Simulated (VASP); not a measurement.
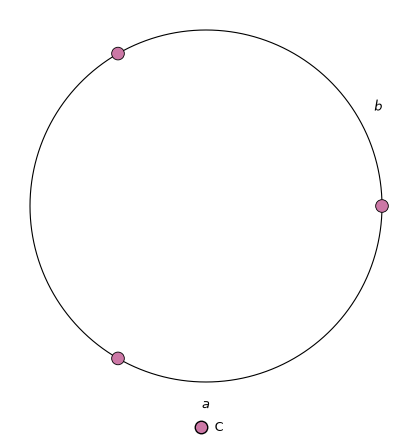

Directions from one carbon atom at (0, 0, 3/4) to its bonded neighbours, in stereographic projection down c (filled: above the plane of the page or in it, open: below). Crystal: C, the geometry relaxed with VASP 6.6.1, VASP Kohn-Sham DFT of a periodic cell, PBE with D3(BJ), VASP PAW PBE potentials, recommended. Symmetry computed with spglib at a tolerance of 0.002 Å; standard conventional cell.

Neighbours are counted up to 1.76 Å for C.

```
CELL_PARAMETERS angstrom
2.45589 0.00000 0.00000
-1.22794 2.12686 0.00000
0.00000 0.00000 6.05548
ATOMIC_POSITIONS crystal
C 0.00000 0.00000 0.75000
C 0.00000 0.00000 0.25000
C 0.33333 0.66667 0.75000
C 0.66667 0.33333 0.25000
```

### How many neighbours are there, and at what angles?

3: 3 C at 1.42 Å. Angles between bonds: 120° (3×).

### What is the site's symmetry in the crystal?

Point group -6m2 (D3h), order 12: one −6 axis, three twofold axes, four mirror planes. In P6₃/mmc, No. 194 this is Wyckoff position 2b.

Timing: the PBE+D3(BJ) cell relaxation behind this (4 atoms in its input) took 27 s on one MPI rank of Intel Xeon 6975P-C (Granite Rapids). The command was `mpirun -np 1 vasp_std > vasp.out`. The host was shared, so the time is rough.

Checking the settings:

There is a fault in the input of the VASP run above. ENCUT = 350 eV lies below the default cutoff (ENMAX) of the C potential. An incomplete basis shows most in the stress, where it acts as a false pressure (Pulay stress), and so also in a relaxed cell. The usual choice for stresses is about 1.3 times the largest ENMAX.

So the calculation was run again with this line in the INCAR, all else as before:

```
ENCUT = 520
```

|  | first run | second run |
| --- | --- | --- |
| relaxed volume per atom (Å³) | 7.91 | 8.80 |
| relaxed length of the first cell vector (Å) | 2.456 | 2.466 |
| relaxed length of the third cell vector (Å) | 6.055 | 6.681 |

With the change the relaxed volume per atom grows by 0.89 Å³ (11 %). As far as this setting goes, the second run's values are the better ones. But the second run ends far from its input cell, whose plane waves it kept, so it should be relaxed again from there. The other settings and the input cell are as before, and weren't tested. The table's cell vectors are those of the input file, which needn't be the axes named or drawn above.

Both runs used VASP 6.6.1, the later one in a build with local bug fixes that don't change this comparison. The second took 79 s on one core of an Intel Xeon 6975P-C, on a shared host.
